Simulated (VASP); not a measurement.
**Ga₄P₃N: geometry relaxation (part 4 of 6)**

Continued. System: Ga₄P₃N (8 atoms in the cell). Method: Kohn-Sham DFT of a periodic cell, PBEsol, VASP PAW PBE potentials, recommended, no spin polarisation (VASP 6.6.1); cutoff 200 eV, 7×7×4 k-mesh, Gaussian smearing of 0.02 eV. 

Geometry of the input (Å; fractional positions):
```
-2.6077  2.6077  0.0000
-2.6077  -5.2155  2.6077
2.6077  2.6077  5.2155
Ga 0.0000  0.0000  0.0000
Ga 0.7500  0.5000  0.2500
Ga 0.5000  -0.0000  0.5000
Ga 0.2500  0.5000  0.7500
N  0.5625  0.1250  0.1875
P  0.3125  0.6250  0.4375
P  0.0625  0.1250  0.6875
P  0.8125  0.6250  0.9375
```

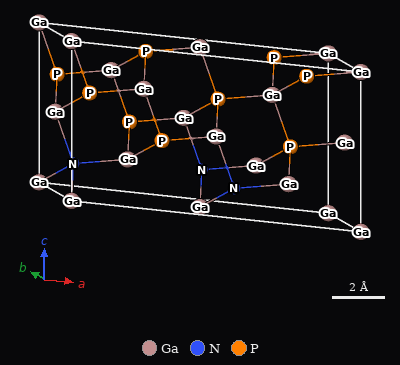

**Figure 1.** The input geometry (ball-and-stick view of the cell 2 times as large as that of the calculation, set on its symmetry axes, seen slightly off an axis). An atom can appear more than once, as a periodic image.

**Parts of OUTCAR, continued**
```
  energy  without entropy=        4.5149978907  energy(sigma->0) =        4.51494276

--------------------------------------- Ionic step        3  -------------------------------------------

 number of electron      72.0000025 magnetization

------------------------ aborting loop because EDIFF is reached ----------------------------------------

  FORCE on cell =-STRESS in cart. coord.  units (eV):
  Direction    XX          YY          ZZ          XY          YZ          ZX
  --------------------------------------------------------------------------------------
  -------------------------------------------------------------------------------------
  Total       -3.0167505     -3.0167505     -3.5053290     -0.1009126      0.0373791      0.0373792
  in kB      -39.4040464    -39.4040464    -45.7857378     -1.3180952      0.4882368      0.4882375
  external PRESSURE =     -41.5312768 kB  Pullay stress =       0.0000000 kB

 VOLUME and BASIS-vectors are now :
 -----------------------------------------------------------------------------
  energy-cutoff  :      200.00
  volume of cell :      122.66
      direct lattice vectors                 reciprocal lattice vectors
    -2.485196427  2.485196427  0.000000000    -0.251512496  0.150870185  0.050344629
    -2.483604542 -4.968800969  2.482615229    -0.100642312 -0.100642312  0.100689257
     2.484857957  2.484857957  4.967398822     0.050299190  0.050299190  0.150989953

 POSITION                                       TOTAL-FORCE (eV/Angst)
 -----------------------------------------------------------------------------------
     -2.48394      0.00125      7.44320         0.058345      0.058345      4.537059
     -2.48766     -0.00246      2.48651         2.164823      2.164823     -2.154442
     -2.48067     -2.48067      4.96958        -2.195003     -2.195003     -2.218724
      0.00064      0.00064      4.96677        -0.061962     -0.061962      0.061080
     -1.24244      1.24275      1.24161        -0.003789     -0.003789      0.024865
     -1.24192     -1.24192      3.72538         0.111551      0.111551     -0.336685
      1.24289      1.24289      3.72543        -0.224512     -0.224512     -0.012959
     -1.24214      1.24306      6.20843         0.150547      0.150547      0.099804
 -----------------------------------------------------------------------------------
    total drift:                                0.002541      0.002313     -0.000483

  FREE ENERGIE OF THE ION-ELECTRON SYSTEM (eV)
  ---------------------------------------------------
  free  energy   TOTEN  =       -42.1223890374 eV

  energy  without entropy=      -42.1223890374  energy(sigma->0) =      -42.12238904

[... ionic steps 4 to 31 ...]

--------------------------------------- Ionic step       32  -------------------------------------------

 number of electron      72.0000007 magnetization

------------------------ aborting loop because EDIFF is reached ----------------------------------------

  FORCE on cell =-STRESS in cart. coord.  units (eV):
  Direction    XX          YY          ZZ          XY          YZ          ZX
  --------------------------------------------------------------------------------------
  -------------------------------------------------------------------------------------
  Total       -0.0291157     -0.0291157     -0.0265994      0.0092131     -0.0140022     -0.0140024
  in kB       -0.3936199     -0.3936199     -0.3596025      0.1245536     -0.1892981     -0.1893007
  external PRESSURE =      -0.3822808 kB  Pullay stress =       0.0000000 kB

 VOLUME and BASIS-vectors are now :
 -----------------------------------------------------------------------------
  energy-cutoff  :      200.00
  volume of cell :      118.51
      direct lattice vectors                 reciprocal lattice vectors
    -2.456039687  2.456039687 -0.000000000    -0.254355071  0.152804473  0.051160492
    -2.465859960 -4.921899647  2.441030062    -0.101550598 -0.101550598  0.102320984
     2.468650529  2.468650529  4.900127574     0.050588083  0.050588083  0.153104463

 POSITION                                       TOTAL-FORCE (eV/Angst)
 -----------------------------------------------------------------------------------
      0.00159      0.00159      0.24461        -0.004356     -0.004356     -0.005469
     -2.27947      0.17657      2.28541        -0.003128     -0.003128     -0.001075
     -0.11992      2.33612      2.31063        -0.003753     -0.003753      0.004702
     -0.05738     -0.05738      4.93816        -0.001172     -0.001172      0.003287
     -1.20786      1.24818      1.17838        -0.001617     -0.001617     -0.004752
     -1.25250     -1.25250      3.58631         0.006170      0.006170      0.004485
      1.24064      1.24064      3.69080        -0.000488     -0.000488     -0.000483
     -1.21444      1.24160      6.24375         0.008344      0.008344     -0.000695
 -----------------------------------------------------------------------------------
    total drift:                                0.002754      0.005496     -0.006029

  FREE ENERGIE OF THE ION-ELECTRON SYSTEM (eV)
  ---------------------------------------------------
  free  energy   TOTEN  =       -44.0097405616 eV

  energy  without entropy=      -44.0096028749  energy(sigma->0) =      -44.00967172

--------------------------------------- Ionic step       33  -------------------------------------------

 number of electron      72.0000006 magnetization

------------------------ aborting loop because EDIFF is reached ----------------------------------------

  FORCE on cell =-STRESS in cart. coord.  units (eV):
  Direction    XX          YY          ZZ          XY          YZ          ZX
  --------------------------------------------------------------------------------------
  -------------------------------------------------------------------------------------
  Total       -0.0477211     -0.0477211     -0.0406767      0.0119253     -0.0073646     -0.0073649
  in kB       -0.6450921     -0.6450921     -0.5498652      0.1612052     -0.0995548     -0.0995579
  external PRESSURE =      -0.6133498 kB  Pullay stress =       0.0000000 kB

 VOLUME and BASIS-vectors are now :
 -----------------------------------------------------------------------------
  energy-cutoff  :      200.00
  volume of cell :      118.52
      direct lattice vectors                 reciprocal lattice vectors
    -2.456142750  2.456142750 -0.000000000    -0.254344748  0.152797711  0.051160432
    -2.465943353 -4.922086103  2.441022170    -0.101547037 -0.101547037  0.102320864
     2.468768329  2.468768329  4.900195310     0.050585447  0.050585447  0.153102571

 POSITION                                       TOTAL-FORCE (eV/Angst)
 -----------------------------------------------------------------------------------
      0.00173      0.00173      0.24418        -0.004677     -0.004677     -0.006193
     -2.27931      0.17683      2.28581        -0.000832     -0.000832     -0.000227
     -0.12028      2.33586      2.31077        -0.003251     -0.003251      0.002115
     -0.05752     -0.05752      4.93825         0.001650      0.001650      0.005937
     -1.20795      1.24819      1.17796        -0.003074     -0.003074     -0.001577
     -1.25276     -1.25276      3.58683         0.007285      0.007285     -0.001182
      1.24059      1.24059      3.69062        -0.001023     -0.001023      0.002788
     -1.21392      1.24222      6.24387         0.003922      0.003922     -0.001661
 -----------------------------------------------------------------------------------
    total drift:                                0.002837      0.005614     -0.005281

  FREE ENERGIE OF THE ION-ELECTRON SYSTEM (eV)
  ---------------------------------------------------
  free  energy   TOTEN  =       -44.0097488832 eV

  energy  without entropy=      -44.0096112226  energy(sigma->0) =      -44.00968005

--------------------------------------- Ionic step       34  -------------------------------------------

 number of electron      72.0000004 magnetization

 Free energy of the ion-electron system (eV)
  ---------------------------------------------------
  ext. energy  EPLUGINS =         0.00000000
  ---------------------------------------------------
  free energy    TOTEN  =       -44.00975699 eV

  energy without entropy =      -44.00961938  energy(sigma->0) =      -44.00968818

 E-fermi :   7.4274     XC(G=0): -11.3219

 val. band max:        7.3766576700   @ k =   0.0000   0.1429   0.0000
 cond. band min:       7.4289396922   @ k =   0.0000   0.4286  -0.0000
 fundamental gap:      0.0522820222
 Fermi energy:         7.4273895544

 k-point     1 :       0.0000    0.0000    0.0000
  band No.  band energies     occupation
      1     -10.3697      2.00000
      2      -8.4051      2.00000
      3      -8.2944      2.00000
      4      -8.2407      2.00000
      5      -8.2111      2.00000
      6      -8.1953      2.00000
      7      -8.1072      2.00000
      8      -8.0905      2.00000
      9      -8.0419      2.00000
     10      -8.0351      2.00000
     11      -7.9794      2.00000
     12      -7.9504      2.00000
     13      -7.9170      2.00000
     14      -7.9069      2.00000
     15      -7.8792      2.00000
     16      -7.8401      2.00000
     17      -7.8361      2.00000
     18      -7.7614      2.00000
     19      -7.7235      2.00000
     20      -7.6868      2.00000
     21      -7.6594      2.00000
     22      -5.7977      2.00000
     23      -4.0427      2.00000
     24      -3.7893      2.00000
     25      -1.2512      2.00000
     26      -0.3009      2.00000
     27       0.1226      2.00000
     28       2.6735      2.00000
     29       2.9130      2.00000
     30       2.9414      2.00000
     31       4.9746      2.00000
     32       5.0899      2.00000
     33       6.0074      2.00000
     34       6.5116      2.00000
     35       7.2570      2.00000
     36       7.4466      0.17522
     37       7.4896      0.00001
     38       9.8223      0.00000
     39      10.1842      0.00000
     40      11.2045      0.00000
     41      11.7507      0.00000
     42      11.8426      0.00000
     43      11.9940      0.00000

 k-point     2 :       0.1429   -0.0000    0.0000
  band No.  band energies     occupation
      1     -10.3135      2.00000
      2      -8.3930      2.00000
      3      -8.2971      2.00000
      4      -8.2239      2.00000
      5      -8.1990      2.00000
      6      -8.1801      2.00000
      7      -8.1188      2.00000
      8      -8.0754      2.00000
      9      -8.0489      2.00000
     10      -8.0123      2.00000
     11      -7.9723      2.00000
     12      -7.9573      2.00000
     13      -7.9271      2.00000
     14      -7.8770      2.00000
     15      -7.8644      2.00000
     16      -7.8376      2.00000
     17      -7.8108      2.00000
     18      -7.7735      2.00000
     19      -7.7170      2.00000
     20      -7.6910      2.00000
     21      -7.5346      2.00000
     22      -5.6665      2.00000
     23      -3.9210      2.00000
     24      -3.5920      2.00000
     25      -0.9595      2.00000
     26      -0.2883      2.00000
     27       0.1688      2.00000
     28       1.9238      2.00000
     29       2.6102      2.00000
     30       3.2440      2.00000
     31       4.2404      2.00000
     32       4.7048      2.00000
     33       4.9182      2.00000
     34       5.8673      2.00000
     35       6.3227      2.00000
     36       6.8493      2.00000
     37       8.3996      0.00000
     38      10.9732      0.00000
     39      11.1729      0.00000
     40      11.5533      0.00000
     41      11.6777      0.00000
     42      11.8033      0.00000
     43      12.0309      0.00000

 k-point     3 :       0.2857   -0.0000    0.0000
  band No.  band energies     occupation
      1     -10.2007      2.00000
      2      -8.3782      2.00000
      3      -8.2931      2.00000
      4      -8.2250      2.00000
      5      -8.1811      2.00000
      6      -8.1644      2.00000
      7      -8.1365      2.00000
      8      -8.1019      2.00000
      9      -8.0350      2.00000
     10      -8.0010      2.00000
     11      -7.9747      2.00000
     12      -7.9609      2.00000
     13      -7.9325      2.00000
     14      -7.8689      2.00000
     15      -7.8534      2.00000
     16      -7.8289      2.00000
     17      -7.7998      2.00000
     18      -7.7859      2.00000
     19      -7.7136      2.00000
     20      -7.7079      2.00000
     21      -7.2022      2.00000
     22      -5.2742      2.00000
     23      -3.5719      2.00000
     24      -3.2054      2.00000
     25      -0.4929      2.00000
     26      -0.2460      2.00000
     27      -0.1189      2.00000
     28       1.3808      2.00000
     29       2.1534      2.00000
     30       2.5981      2.00000
     31       3.4160      2.00000
     32       3.5430      2.00000
     33       4.0777      2.00000
     34       4.6271      2.00000
     35       5.2244      2.00000
     36       6.1502      2.00000
     37       9.5230      0.00000
     38      10.1640      0.00000
     39      10.8072      0.00000
     40      11.2465      0.00000
     41      11.5724      0.00000
     42      12.3920      0.00000
     43      12.5583      0.00000

 k-point     4 :       0.4286    0.0000    0.0000
  band No.  band energies     occupation
      1     -10.1168      2.00000
      2      -8.3665      2.00000
      3      -8.2835      2.00000
      4      -8.2163      2.00000
      5      -8.1894      2.00000
      6      -8.1660      2.00000
      7      -8.1333      2.00000
      8      -8.0901      2.00000
      9      -8.0293      2.00000
     10      -8.0051      2.00000
     11      -7.9909      2.00000
     12      -7.9429      2.00000
     13      -7.9145      2.00000
     14      -7.8681      2.00000
     15      -7.8415      2.00000
     16      -7.8181      2.00000
     17      -7.8030      2.00000
     18      -7.7746      2.00000
     19      -7.7215      2.00000
     20      -7.6984      2.00000
     21      -6.8507      2.00000
     22      -4.6603      2.00000
     23      -3.5201      2.00000
     24      -3.0604      2.00000
     25      -0.6160      2.00000
     26      -0.2141      2.00000
     27       0.0107      2.00000
     28       1.2701      2.00000
     29       1.6861      2.00000
     30       2.0579      2.00000
     31       2.7971      2.00000
     32       3.1740      2.00000
     33       3.7194      2.00000
     34       3.9646      2.00000
     35       4.3828      2.00000
     36       5.4133      2.00000
     37       9.7024      0.00000
     38      10.2920      0.00000
     39      10.7972      0.00000
     40      11.3188      0.00000
     41      11.5701      0.00000
     42      11.8994      0.00000
     43      12.5443      0.00000

 k-point     5 :       0.0000    0.1429    0.0000
  band No.  band energies     occupation
      1     -10.3625      2.00000
      2      -8.4026      2.00000
      3      -8.2924      2.00000
      4      -8.2407      2.00000
      5      -8.2164      2.00000
      6      -8.1886      2.00000
      7      -8.1090      2.00000
      8      -8.0874      2.00000
      9      -8.0357      2.00000
     10      -8.0289      2.00000
     11      -7.9755      2.00000
     12      -7.9485      2.00000
     13      -7.9065      2.00000
     14      -7.9054      2.00000
     15      -7.8778      2.00000
     16      -7.8326      2.00000
     17      -7.8266      2.00000
     18      -7.7627      2.00000
     19      -7.7226      2.00000
     20      -7.6849      2.00000
     21      -7.6175      2.00000
     22      -5.8576      2.00000
     23      -4.2680      2.00000
     24      -3.7014      2.00000
     25      -0.8627      2.00000
     26      -0.5219      2.00000
     27       0.0854      2.00000
     28       2.5165      2.00000
     29       2.8770      2.00000
     30       3.6376      2.00000
     31       5.0143      2.00000
     32       5.1345      2.00000
     33       5.7906      2.00000
     34       6.0980      2.00000
     35       7.2007      2.00000
     36       7.3767      1.99967
     37       7.8322      0.00000
     38       9.5735      0.00000
     39      10.5454      0.00000
     40      10.9176      0.00000
     41      11.2967      0.00000
     42      11.7348      0.00000
     43      11.9640      0.00000

 [... the levels of 18 k-points are left out ...]

 k-point    24 :       0.0000    0.1429    0.2500
  band No.  band energies     occupation
      1     -10.3477      2.00000
      2      -8.3857      2.00000
      3      -8.2831      2.00000
      4      -8.2452      2.00000
      5      -8.2193      2.00000
      6      -8.1893      2.00000
      7      -8.1026      2.00000
      8      -8.0600      2.00000
      9      -8.0382      2.00000
     10      -8.0279      2.00000
     11      -7.9655      2.00000
     12      -7.9470      2.00000
     13      -7.9297      2.00000
     14      -7.8978      2.00000
     15      -7.8665      2.00000
     16      -7.8232      2.00000
     17      -7.8029      2.00000
     18      -7.7654      2.00000
     19      -7.7206      2.00000
     20      -7.6839      2.00000
     21      -7.4933      2.00000
     22      -5.9744      2.00000
     23      -4.9133      2.00000
     24      -3.3743      2.00000
     25      -0.5312      2.00000
     26      -0.2301      2.00000
     27       0.7848      2.00000
     28       1.8049      2.00000
     29       2.9282      2.00000
     30       3.7781      2.00000
     31       4.8649      2.00000
     32       5.1910      2.00000
     33       5.3945      2.00000
     34       6.1594      2.00000
     35       6.1846      2.00000
     36       6.6871      2.00000
     37       8.4557      0.00000
     38       9.9084      0.00000
     39      10.7115      0.00000
     40      10.9751      0.00000
     41      11.5759      0.00000
     42      11.7896      0.00000
     43      12.5793      0.00000

 [... further k-points ...]

------------------------ aborting loop because EDIFF is reached ----------------------------------------

  FORCE on cell =-STRESS in cart. coord.  units (eV):
  Direction    XX          YY          ZZ          XY          YZ          ZX
  --------------------------------------------------------------------------------------
  -------------------------------------------------------------------------------------
  Total        0.0407990      0.0407990      0.0507795      0.0044632      0.0067147      0.0067146
  in kB        0.5516599      0.5516599      0.6866103      0.0603491      0.0907924      0.0907902
  external PRESSURE =       0.5966434 kB  Pullay stress =       0.0000000 kB

 VOLUME and BASIS-vectors are now :
 -----------------------------------------------------------------------------
  energy-cutoff  :      200.00
  volume of cell :      118.49
      direct lattice vectors                 reciprocal lattice vectors
    -2.455871390  2.455871390 -0.000000000    -0.254369336  0.152818111  0.051163560
    -2.465908304 -4.921779694  2.440909443    -0.101551225 -0.101551225  0.102327121
     2.468560471  2.468560471  4.899685210     0.050590463  0.050590463  0.153117748

 POSITION                                       TOTAL-FORCE (eV/Angst)
 -----------------------------------------------------------------------------------
      0.00173      0.00173      0.24371        -0.002378     -0.002378     -0.006564
     -2.27899      0.17689      2.28592         0.002232      0.002232     -0.000538
     -0.12058      2.33529      2.31065        -0.001335     -0.001335     -0.002623
     -0.05768     -0.05768      4.93795         0.004249      0.004249      0.005446
     -1.20793      1.24794      1.17750        -0.003465     -0.003465      0.000337
     -1.25277     -1.25277      3.58690         0.004258      0.004258     -0.002294
      1.24035      1.24035      3.69014        -0.001682     -0.001682      0.004587
     -1.21340      1.24248      6.24332        -0.001879     -0.001879      0.001650
 -----------------------------------------------------------------------------------
    total drift:                                0.002902      0.005683     -0.005505

  FREE ENERGIE OF THE ION-ELECTRON SYSTEM (eV)
  ---------------------------------------------------
  free  energy   TOTEN  =       -44.0097569863 eV

  energy  without entropy=      -44.0096193772  energy(sigma->0) =      -44.00968818

 reached required accuracy - stopping structural energy minimisation
```

(Continued in part 5 of 6.)

Cost: the PBEsol cell relaxation behind this (8 atoms in its input) took 10 min of wall time on 2 MPI ranks of Intel Xeon Platinum 8488C (Sapphire Rapids). Launch command: `mpirun -np 2 vasp_std > vasp.out`. The host was shared, so the time is rough.

A second look at the settings:

A setting needs another look in the VASP run above. ENCUT = 200 eV lies below the default cutoff (ENMAX) of the N potential. An incomplete basis shows most in the stress, where it acts as a false pressure (Pulay stress), and so also in a relaxed cell. The usual choice for stresses is about 1.3 times the largest ENMAX.

The run was repeated with this line in the INCAR, and nothing else changed:

```
ENCUT = 520
```

|  | first run | second run |
| --- | --- | --- |
| relaxed volume per atom (Å³) | 14.81 | 17.63 |
| relaxed length of the first cell vector (Å) | 3.473 | 3.686 |
| relaxed length of the second cell vector (Å) | 6.022 | 6.370 |
| relaxed length of the third cell vector (Å) | 6.016 | 6.381 |

With the change the relaxed volume per atom grows by 2.82 Å³ (19 %). As far as this setting goes, the second run's values are the better ones. The other settings and the input cell are as before, and weren't tested.

Both runs used VASP 6.6.1, the later one in a build with local bug fixes that don't change this comparison. The second took 27 min on one core of an Intel Xeon 6975P-C, on a shared host.
